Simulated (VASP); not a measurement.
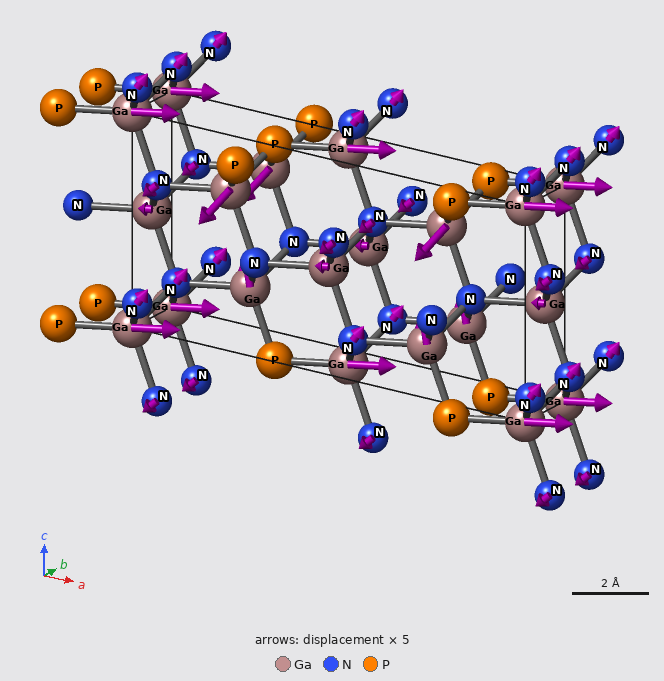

A relaxation of a crystal of Ga4PN3 (a generated structure, set up in Cm). The starting structure is drawn; purple arrows show the displacements (the part carried along by the change of the cell is left out), 5 times their true length.

The picture is a ball-and-stick view of the conventional cell (2 times the calculation's cell), seen slightly off an axis. Lengths and directions refer to the drawn axes.

The run lets cell and atoms move.

Level of theory: VASP 6.6.1, Kohn-Sham DFT of a periodic cell, LDA, VASP PAW LDA potentials, recommended.

The input:
```
PREC = Accurate ; ENCUT = 300
EDIFF = 1E-7 ; ISMEAR = 0
SIGMA = 0.02 ; LREAL = False
LASPH = True ; NELM = 60
ALGO = Normal ; ISIF = 3
LWAVE = False ; LCHARG = False
GGA = CA ; IBRION = 2
NSW = 40 ; EDIFFG = -0.005
KPAR = 2
```

Run as
```bash
cat potpaw_LDA.64/Ga_d/POTCAR potpaw_LDA.64/N/POTCAR potpaw_LDA.64/P/POTCAR > POTCAR
mpirun -np 2 vasp_std > vasp.out
```

**Atoms of which element are displaced furthest, and by how much?**

Gallium: up to 0.27 Å, against 0.10 Å for nitrogen.

**What happened in the run?**

The largest moves relative to the cell, 0.27 Å, are those of Ga atoms. Largest moves by element: Ga 0.27 Å, N 0.10 Å, P 0.05 Å. The volume changes by −8.2 %, with a 11.124 → 10.839 Å (−2.6 %), b 3.354 → 3.255 Å (−2.9 %), c 5.809 → 5.645 Å (−2.8 %), β 100.0° → 100.3°. Near-neighbour distances that change, for instance: Ga–P 2.054 → 2.224 Å, Ga–N 2.054 → 1.890 Å, Ga–N 2.054 → 1.919 Å, Ga–P 2.054 → 2.188 Å. Bond angles that change, for instance: P–Ga–P 109.5° → 96.6°, Ga–P–Ga 109.5° → 96.6°, N–Ga–N 109.5° → 120.8°. The space group stays Cm (No. 8). Over 29 geometry steps the energy falls by 285 meV per atom. Largest force component: 5.9 eV/Å at the start, 0.0024 eV/Å at the end. Pressure: −11.24 GPa at the start and −0.01 GPa at the end.

The LDA cell relaxation behind this (8 atoms in its input) took 5.7 min on 2 MPI ranks of Intel Xeon Platinum 8259CL (Skylake/Cascade Lake). The host was shared with other jobs, which can slow a run.

Checking the settings:

There is a fault in the input of the VASP run above. ENCUT = 300 eV lies below the default cutoff (ENMAX) of the N potential. An incomplete basis shows most in the stress, where it acts as a false pressure (Pulay stress), and so also in a relaxed cell. The usual choice for stresses is about 1.3 times the largest ENMAX.

The run was repeated with this line in the INCAR, and nothing else changed:

```
ENCUT = 520
```

|  | first run | second run |
| --- | --- | --- |
| relaxed volume per atom (Å³) | 12.25 | 12.99 |
| relaxed length of the first cell vector (Å) | 3.255 | 3.320 |
| relaxed length of the second cell vector (Å) | 5.659 | 5.765 |
| relaxed length of the third cell vector (Å) | 5.645 | 5.764 |

With the change the relaxed volume per atom grows by 0.74 Å³ (6.0 %). As far as this setting goes, the second run's values are the better ones. The other settings and the input cell are as before, and weren't tested. The table's cell vectors are those of the input file, which needn't be the axes named or drawn above.

Both runs used VASP 6.6.1, the later one in a build with local bug fixes that don't change this comparison. The second took 9.7 min on one core of an Intel Xeon 6975P-C, on a shared host.
